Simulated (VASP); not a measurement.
Geometry relaxation of GaN (part 3 of 3)

The same run, continued: GaN (4 atoms in the cell); Kohn-Sham DFT of a periodic cell, PBE, VASP PAW PBE potentials, recommended, no spin polarisation (VASP 6.6.1); cutoff 250 eV, 12×12×6 k-mesh, Gaussian smearing of 0.02 eV. The structure derives from an entry of the Crystallography Open Database.

Geometry of the input (Å; fractional positions):
```
3.1800  0.0000  0.0000
-1.5900  2.7540  0.0000
0.0000  0.0000  5.1660
Ga 0.3333  0.6667  0.0000
Ga 0.6667  0.3333  0.5000
N  0.3333  0.6667  0.3750
N  0.6667  0.3333  0.8750
```

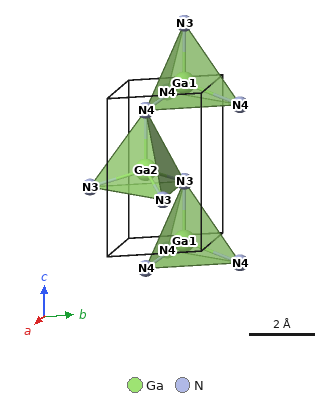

**Figure 1.** The geometry at step 7, counting from 0 (polyhedral view of the cell of the calculation, seen slightly off an axis; polyhedra are completed across the faces of the cell; atoms are numbered from 1 in the order of the input).

## Parts of OUTCAR, continued
```
  FORCE on cell =-STRESS in cart. coord.  units (eV):
  Direction    XX          YY          ZZ          XY          YZ          ZX
  --------------------------------------------------------------------------------------
  -------------------------------------------------------------------------------------
  Total       -0.0064323     -0.0064323      0.0094198      0.0000000      0.0000000      0.0000000
  in kB       -0.2538501     -0.2538501      0.3717494      0.0000000      0.0000000      0.0000000
  external PRESSURE =      -0.0453169 kB  Pullay stress =       0.0000000 kB

 VOLUME and BASIS-vectors are now :
 -----------------------------------------------------------------------------
  energy-cutoff  :      250.00
  volume of cell :       40.60
      direct lattice vectors                 reciprocal lattice vectors
     3.064396599  0.000000000 -0.000000000     0.326328518  0.188405858  0.000000000
    -1.532198300  2.653845299  0.000000000    -0.000000000  0.376811716  0.000000000
    -0.000000000 -0.000000000  4.992066951     0.000000000 -0.000000000  0.200317826

 POSITION                                       TOTAL-FORCE (eV/Angst)
 -----------------------------------------------------------------------------------
     -0.00000      1.76923      4.98908         0.000000      0.000000     -0.002573
      1.53220      0.88462      2.49305        -0.000000     -0.000000     -0.002573
     -0.00000      1.76923      1.87501         0.000000     -0.000000      0.002573
      1.53220      0.88462      4.37104        -0.000000     -0.000000      0.002573
 -----------------------------------------------------------------------------------
    total drift:                               -0.000015     -0.000003     -0.009575

  FREE ENERGIE OF THE ION-ELECTRON SYSTEM (eV)
  ---------------------------------------------------
  free  energy   TOTEN  =       -24.8692562691 eV

  energy  without entropy=      -24.8692562691  energy(sigma->0) =      -24.86925627

--------------------------------------- Ionic step       13  -------------------------------------------

 number of electron      35.9999953 magnetization

------------------------ aborting loop because EDIFF is reached ----------------------------------------

  FORCE on cell =-STRESS in cart. coord.  units (eV):
  Direction    XX          YY          ZZ          XY          YZ          ZX
  --------------------------------------------------------------------------------------
  -------------------------------------------------------------------------------------
  Total       -0.0056286     -0.0056286      0.0026335      0.0000000      0.0000000      0.0000000
  in kB       -0.2221277     -0.2221277      0.1039288      0.0000000      0.0000000      0.0000000
  external PRESSURE =      -0.1134422 kB  Pullay stress =       0.0000000 kB

 VOLUME and BASIS-vectors are now :
 -----------------------------------------------------------------------------
  energy-cutoff  :      250.00
  volume of cell :       40.60
      direct lattice vectors                 reciprocal lattice vectors
     3.064374710  0.000000000 -0.000000000     0.326330849  0.188407204  0.000000000
    -1.532187355  2.653826342  0.000000000    -0.000000000  0.376814407  0.000000000
    -0.000000000 -0.000000000  4.992196614     0.000000000 -0.000000000  0.200312623

 POSITION                                       TOTAL-FORCE (eV/Angst)
 -----------------------------------------------------------------------------------
     -0.00000      1.76922      4.98924         0.000000     -0.000000     -0.002813
      1.53219      0.88461      2.49314         0.000000      0.000000     -0.002813
     -0.00000      1.76922      1.87503        -0.000000     -0.000000      0.002813
      1.53219      0.88461      4.37113        -0.000000      0.000000      0.002813
 -----------------------------------------------------------------------------------
    total drift:                               -0.000015     -0.000003     -0.010158

  FREE ENERGIE OF THE ION-ELECTRON SYSTEM (eV)
  ---------------------------------------------------
  free  energy   TOTEN  =       -24.8692561244 eV

  energy  without entropy=      -24.8692561244  energy(sigma->0) =      -24.86925612

--------------------------------------- Ionic step       14  -------------------------------------------

 number of electron      35.9999953 magnetization

 Free energy of the ion-electron system (eV)
  ---------------------------------------------------
  ext. energy  EPLUGINS =         0.00000000
  ---------------------------------------------------
  free energy    TOTEN  =       -24.86925625 eV

  energy without entropy =      -24.86925625  energy(sigma->0) =      -24.86925625

 E-fermi :   6.9886     XC(G=0): -12.3219

 val. band max:        6.8930433846   @ k =   0.0000   0.0000   0.0000
 cond. band min:       9.2453561451   @ k =   0.0000   0.0000   0.0000
 fundamental gap:      2.3523127605
 Fermi energy:         6.9885512790

 k-point     1 :       0.0000    0.0000    0.0000
  band No.  band energies     occupation
      1     -10.5188      2.00000
      2      -9.1948      2.00000
      3      -6.8755      2.00000
      4      -6.8531      2.00000
      5      -6.8531      2.00000
      6      -6.7653      2.00000
      7      -6.7653      2.00000
      8      -6.4831      2.00000
      9      -6.4831      2.00000
     10      -6.3481      2.00000
     11      -6.3481      2.00000
     12      -5.1884      2.00000
     13      -1.2117      2.00000
     14       5.5675      2.00000
     15       5.5675      2.00000
     16       6.8044      2.00000
     17       6.8930      2.00000
     18       6.8930      2.00000
     19       9.2454      0.00000
     20      11.6779      0.00000
     21      16.6820      0.00000
     22      17.3012      0.00000

 k-point     2 :       0.0833    0.0000    0.0000
  band No.  band energies     occupation
      1     -10.4354      2.00000
      2      -9.1681      2.00000
      3      -6.8681      2.00000
      4      -6.8382      2.00000
      5      -6.8337      2.00000
      6      -6.7550      2.00000
      7      -6.7453      2.00000
      8      -6.4916      2.00000
      9      -6.4844      2.00000
     10      -6.3677      2.00000
     11      -6.3456      2.00000
     12      -5.1342      2.00000
     13      -1.0979      2.00000
     14       5.0175      2.00000
     15       5.4008      2.00000
     16       6.2438      2.00000
     17       6.7266      2.00000
     18       6.8115      2.00000
     19       9.8186      0.00000
     20      12.1516      0.00000
     21      16.4240      0.00000
     22      16.7939      0.00000

 k-point     3 :       0.1667   -0.0000    0.0000
  band No.  band energies     occupation
      1     -10.2026      2.00000
      2      -9.0985      2.00000
      3      -6.8387      2.00000
      4      -6.8045      2.00000
      5      -6.7835      2.00000
      6      -6.7180      2.00000
      7      -6.6941      2.00000
      8      -6.5164      2.00000
      9      -6.4825      2.00000
     10      -6.4093      2.00000
     11      -6.3399      2.00000
     12      -4.9881      2.00000
     13      -0.7675      2.00000
     14       3.6977      2.00000
     15       4.9614      2.00000
     16       4.9980      2.00000
     17       6.4534      2.00000
     18       6.5651      2.00000
     19      10.7617      0.00000
     20      13.0337      0.00000
     21      15.4487      0.00000
     22      16.2908      0.00000

 k-point     4 :       0.2500   -0.0000    0.0000
  band No.  band energies     occupation
      1      -9.8746      2.00000
      2      -9.0162      2.00000
      3      -6.8032      2.00000
      4      -6.7698      2.00000
      5      -6.7095      2.00000
      6      -6.6211      2.00000
      7      -6.6071      2.00000
      8      -6.5416      2.00000
      9      -6.4624      2.00000
     10      -6.4273      2.00000
     11      -6.3320      2.00000
     12      -4.7822      2.00000
     13      -0.2457      2.00000
     14       2.2586      2.00000
     15       3.7320      2.00000
     16       4.4413      2.00000
     17       5.9579      2.00000
     18       6.2508      2.00000
     19      11.6073      0.00000
     20      13.3442      0.00000
     21      14.6059      0.00000
     22      16.0153      0.00000

 k-point     5 :       0.3333    0.0000    0.0000
  band No.  band energies     occupation
      1      -9.5437      2.00000
      2      -8.9529      2.00000
      3      -6.7894      2.00000
      4      -6.7509      2.00000
      5      -6.6572      2.00000
      6      -6.5507      2.00000
      7      -6.5500      2.00000
      8      -6.5077      2.00000
      9      -6.4206      2.00000
     10      -6.3231      2.00000
     11      -6.2242      2.00000
     12      -4.5953      2.00000
     13       0.2047      2.00000
     14       1.1513      2.00000
     15       2.5464      2.00000
     16       3.9886      2.00000
     17       5.2857      2.00000
     18       5.9354      2.00000
     19      12.0787      0.00000
     20      13.1152      0.00000
     21      13.8098      0.00000
     22      16.0961      0.00000

 [... the levels of 18 k-points are left out ...]

 k-point    24 :       0.3333    0.0000    0.1667
  band No.  band energies     occupation
      1      -9.4854      2.00000
      2      -8.9709      2.00000
      3      -6.7971      2.00000
      4      -6.7381      2.00000
      5      -6.6814      2.00000
      6      -6.5622      2.00000
      7      -6.5595      2.00000
      8      -6.4905      2.00000
      9      -6.4168      2.00000
     10      -6.3327      2.00000
     11      -6.1754      2.00000
     12      -4.8131      2.00000
     13       0.1779      2.00000
     14       1.5792      2.00000
     15       2.3542      2.00000
     16       4.0884      2.00000
     17       5.4222      2.00000
     18       5.7702      2.00000
     19      11.7325      0.00000
     20      12.9582      0.00000
     21      14.3712      0.00000
     22      15.8701      0.00000

 [... further k-points ...]

------------------------ aborting loop because EDIFF is reached ----------------------------------------

  FORCE on cell =-STRESS in cart. coord.  units (eV):
  Direction    XX          YY          ZZ          XY          YZ          ZX
  --------------------------------------------------------------------------------------
  -------------------------------------------------------------------------------------
  Total        0.0019468      0.0019468      0.0002903      0.0000000      0.0000000      0.0000000
  in kB        0.0768308      0.0768308      0.0114549      0.0000000      0.0000000      0.0000000
  external PRESSURE =       0.0550388 kB  Pullay stress =       0.0000000 kB

 VOLUME and BASIS-vectors are now :
 -----------------------------------------------------------------------------
  energy-cutoff  :      250.00
  volume of cell :       40.60
      direct lattice vectors                 reciprocal lattice vectors
     3.064390064  0.000000000 -0.000000000     0.326329214  0.188406260  0.000000000
    -1.532195032  2.653839639  0.000000000    -0.000000000  0.376812519  0.000000000
    -0.000000000 -0.000000000  4.992105664     0.000000000 -0.000000000  0.200316273

 POSITION                                       TOTAL-FORCE (eV/Angst)
 -----------------------------------------------------------------------------------
     -0.00000      1.76923      4.98913         0.000000     -0.000000     -0.001735
      1.53220      0.88461      2.49308        -0.000000     -0.000000     -0.001735
     -0.00000      1.76923      1.87502         0.000000     -0.000000      0.001735
      1.53220      0.88461      4.37107        -0.000000      0.000000      0.001735
 -----------------------------------------------------------------------------------
    total drift:                               -0.000015     -0.000003     -0.009571

  FREE ENERGIE OF THE ION-ELECTRON SYSTEM (eV)
  ---------------------------------------------------
  free  energy   TOTEN  =       -24.8692562481 eV

  energy  without entropy=      -24.8692562481  energy(sigma->0) =      -24.86925625

 reached required accuracy - stopping structural energy minimisation
```

## CONTCAR
```
GaN
   1.00000000000000
     3.0643900640661315    0.0000000000000000   -0.0000000000000000
    -1.5321950320330657    2.6538396389914887    0.0000000000000000
    -0.0000000000000000   -0.0000000000000000    4.9921056643036765
  Ga              N
     2     2
Direct
     0.3333333300000021    0.6666666699999979    0.9994037492936213
     0.6666666699999979    0.3333333300000021    0.4994037492936212
     0.3333333300000021    0.6666666699999979    0.3755962507063788
     0.6666666699999979    0.3333333300000021    0.8755962507063787

  0.00000000E+00  0.00000000E+00  0.00000000E+00
  0.00000000E+00  0.00000000E+00  0.00000000E+00
  0.00000000E+00  0.00000000E+00  0.00000000E+00
  0.00000000E+00  0.00000000E+00  0.00000000E+00
```

## Trajectory as extended XYZ (Å, eV, eV/Å), 14 frames, from step=0 to step=13
```
4
Lattice="3.1800 0.0000 0.0000 -1.5900 2.7540 0.0000 0.0000 0.0000 5.1660" Properties=species:S:1:pos:R:3:forces:R:3 step=0 energy=-24.31791
Ga    0.0000    1.8360    0.0000    0.0000   0.0000  -0.1316
Ga    1.5900    0.9180    2.5830    0.0000   0.0000  -0.1316
N     0.0000    1.8360    1.9372    0.0000   0.0000   0.1316
N     1.5900    0.9180    4.5202    0.0000   0.0000   0.1316
4
Lattice="2.7849 0.0000 -0.0000 -1.3924 2.4118 0.0000 -0.0000 0.0000 4.5627" Properties=species:S:1:pos:R:3:forces:R:3 step=1 energy=-20.71393
Ga    0.0000    1.6079    4.5571    0.0000   0.0000   0.5765
Ga    1.3924    0.8039    2.2757    0.0000   0.0000   0.5765
N     0.0000    1.6079    1.7166    0.0000   0.0000  -0.5765
N     1.3924    0.8039    3.9980    0.0000   0.0000  -0.5765
4
Lattice="3.0754 0.0000 -0.0000 -1.5377 2.6634 0.0000 -0.0000 0.0000 5.0063" Properties=species:S:1:pos:R:3:forces:R:3 step=2 energy=-24.86400
Ga    0.0000    1.7756    5.0053    0.0000   0.0000  -0.0845
Ga    1.5377    0.8878    2.5021    0.0000   0.0000  -0.0845
N     0.0000    1.7756    1.8784    0.0000   0.0000   0.0845
N     1.5377    0.8878    4.3816    0.0000   0.0000   0.0845
4
Lattice="3.0667 0.0000 -0.0000 -1.5334 2.6559 0.0000 -0.0000 0.0000 4.9931" Properties=species:S:1:pos:R:3:forces:R:3 step=3 energy=-24.86876
Ga    0.0000    1.7706    4.9919    0.0000   0.0000  -0.0764
Ga    1.5334    0.8853    2.4954    0.0000   0.0000  -0.0764
N     0.0000    1.7706    1.8736    0.0000   0.0000   0.0764
N     1.5334    0.8853    4.3701    0.0000   0.0000   0.0764
4
Lattice="3.0645 0.0000 -0.0000 -1.5322 2.6539 0.0000 -0.0000 0.0000 4.9896" Properties=species:S:1:pos:R:3:forces:R:3 step=4 energy=-24.86892
Ga    0.0000    1.7693    4.9884    0.0000   0.0000  -0.0743
Ga    1.5322    0.8846    2.4936    0.0000   0.0000  -0.0743
N     0.0000    1.7693    1.8723    0.0000   0.0000   0.0743
N     1.5322    0.8846    4.3671    0.0000   0.0000   0.0743
4
Lattice="3.0612 -0.0000 -0.0000 -1.5306 2.6511 0.0000 -0.0000 0.0000 5.0009" Properties=species:S:1:pos:R:3:forces:R:3 step=5 energy=-24.86839
Ga    0.0000    1.7674    4.9966    0.0000   0.0000   0.0983
Ga    1.5306    0.8837    2.4961    0.0000   0.0000   0.0983
N     0.0000    1.7674    1.8797    0.0000   0.0000  -0.0983
N     1.5306    0.8837    4.3801    0.0000   0.0000  -0.0983
4
Lattice="3.0633 -0.0000 -0.0000 -1.5316 2.6529 0.0000 -0.0000 0.0000 4.9939" Properties=species:S:1:pos:R:3:forces:R:3 step=6 energy=-24.86923
Ga    0.0000    1.7686    4.9915    0.0000   0.0000  -0.0083
Ga    1.5316    0.8843    2.4946    0.0000   0.0000  -0.0083
N     0.0000    1.7686    1.8751    0.0000   0.0000   0.0083
N     1.5316    0.8843    4.3720    0.0000   0.0000   0.0083
4
Lattice="3.0647 0.0000 -0.0000 -1.5323 2.6541 0.0000 -0.0000 -0.0000 4.9941" Properties=species:S:1:pos:R:3:forces:R:3 step=7 energy=-24.86923
Ga    0.0000    1.7694    4.9914    0.0000   0.0000  -0.0053
Ga    1.5323    0.8847    2.4943    0.0000   0.0000  -0.0053
N     0.0000    1.7694    1.8755    0.0000   0.0000   0.0053
N     1.5323    0.8847    4.3726    0.0000   0.0000   0.0053
4
Lattice="3.0641 0.0000 -0.0000 -1.5320 2.6536 0.0000 -0.0000 -0.0000 4.9940" Properties=species:S:1:pos:R:3:forces:R:3 step=8 energy=-24.86924
Ga    0.0000    1.7690    4.9914    0.0000   0.0000  -0.0066
Ga    1.5320    0.8845    2.4944    0.0000   0.0000  -0.0066
N     0.0000    1.7690    1.8753    0.0000   0.0000   0.0066
N     1.5320    0.8845    4.3723    0.0000   0.0000   0.0066
4
Lattice="3.0643 0.0000 -0.0000 -1.5322 2.6538 0.0000 -0.0000 -0.0000 4.9925" Properties=species:S:1:pos:R:3:forces:R:3 step=9 energy=-24.86926
Ga    0.0000    1.7692    4.9896    0.0000   0.0000  -0.0031
Ga    1.5322    0.8846    2.4934    0.0000   0.0000  -0.0031
N     0.0000    1.7692    1.8751    0.0000   0.0000   0.0031
N     1.5322    0.8846    4.3713    0.0000   0.0000   0.0031
4
Lattice="3.0644 0.0000 -0.0000 -1.5322 2.6539 0.0000 -0.0000 -0.0000 4.9920" Properties=species:S:1:pos:R:3:forces:R:3 step=10 energy=-24.86926
Ga    0.0000    1.7692    4.9890    0.0000   0.0000  -0.0019
Ga    1.5322    0.8846    2.4930    0.0000   0.0000  -0.0019
N     0.0000    1.7692    1.8750    0.0000   0.0000   0.0019
N     1.5322    0.8846    4.3710    0.0000   0.0000   0.0019
4
Lattice="3.0644 0.0000 -0.0000 -1.5322 2.6538 0.0000 -0.0000 -0.0000 4.9921" Properties=species:S:1:pos:R:3:forces:R:3 step=11 energy=-24.86926
Ga    0.0000    1.7692    4.9891    0.0000   0.0000  -0.0026
Ga    1.5322    0.8846    2.4930    0.0000   0.0000  -0.0026
N     0.0000    1.7692    1.8750    0.0000   0.0000   0.0026
N     1.5322    0.8846    4.3710    0.0000   0.0000   0.0026
4
Lattice="3.0644 0.0000 -0.0000 -1.5322 2.6538 0.0000 -0.0000 -0.0000 4.9922" Properties=species:S:1:pos:R:3:forces:R:3 step=12 energy=-24.86926
Ga    0.0000    1.7692    4.9892    0.0000   0.0000  -0.0028
Ga    1.5322    0.8846    2.4931    0.0000   0.0000  -0.0028
N     0.0000    1.7692    1.8750    0.0000   0.0000   0.0028
N     1.5322    0.8846    4.3711    0.0000   0.0000   0.0028
4
Lattice="3.0644 0.0000 -0.0000 -1.5322 2.6538 0.0000 -0.0000 -0.0000 4.9921" Properties=species:S:1:pos:R:3:forces:R:3 step=13 energy=-24.86926
Ga    0.0000    1.7692    4.9891    0.0000   0.0000  -0.0017
Ga    1.5322    0.8846    2.4931    0.0000   0.0000  -0.0017
N     0.0000    1.7692    1.8750    0.0000   0.0000   0.0017
N     1.5322    0.8846    4.3711    0.0000   0.0000   0.0017
```

## Key numbers

```json
{"quantity": "outcome", "value": "converged"}
{"quantity": "space group (tolerance 0.01 Å)", "value": "P6₃mc (186)"}
{"quantity": "electrons treated", "value": "36"}
{"quantity": "free energy", "value": "−24.8693 eV"}
{"quantity": "Fermi energy", "value": "6.989 eV"}
{"quantity": "gap on the k-point mesh", "value": "2.35 eV"}
{"quantity": "pressure", "value": "0.01 GPa"}
{"quantity": "final volume", "value": "40.60 Å³"}
{"quantity": "largest force (length of the vector) at the end", "value": "0.002 eV/Å"}
{"quantity": "final cell", "value": "a = 3.064 Å, b = 3.064 Å, c = 4.992 Å, α = 90.00°, β = 90.00°, γ = 120.00°"}
{"quantity": "wall time", "value": "24 s (CPU time 95 s)"}
{"quantity": "peak memory", "value": "0.14 GiB"}
```

## Notes

The volume changed by more than 5 % on the plane waves of the start, so the result carries a basis error; a second relaxation from the end is advised.

Hardware: 4 MPI ranks of Intel Xeon 6975P-C (Granite Rapids). The host was shared with other jobs.

A closer look at the VASP input:

A setting needs another look in the VASP run above. ENCUT = 250 eV lies below the default cutoff (ENMAX) of the N potential. An incomplete basis shows most in the stress, where it acts as a false pressure (Pulay stress), and so also in a relaxed cell. The usual choice for stresses is about 1.3 times the largest ENMAX.

So the calculation was run again with this line in the INCAR, all else as before:

```
ENCUT = 520
```

|  | first run | second run |
| --- | --- | --- |
| relaxed volume per atom (Å³) | 10.15 | 11.76 |
| relaxed length of the first cell vector (Å) | 3.064 | 3.219 |
| relaxed length of the third cell vector (Å) | 4.992 | 5.244 |
| gap on the k mesh (eV) | 2.35 | 1.71 |

With the change the relaxed volume per atom grows by 1.61 Å³ (16 %) and the gap falls by 0.64 eV. As far as this setting goes, the second run's values are the better ones. The other settings and the input cell are as before, and weren't tested.

Both runs used VASP 6.6.1, the later one in a build with local bug fixes that don't change this comparison. The second took 250 s on one core of an Intel Xeon Platinum 8259CL, on a shared host.

Launch command:

```sh
cat potpaw_PBE.64/Ga_d/POTCAR potpaw_PBE.64/N/POTCAR > POTCAR
mpirun -np 4 vasp_std > vasp.out
```
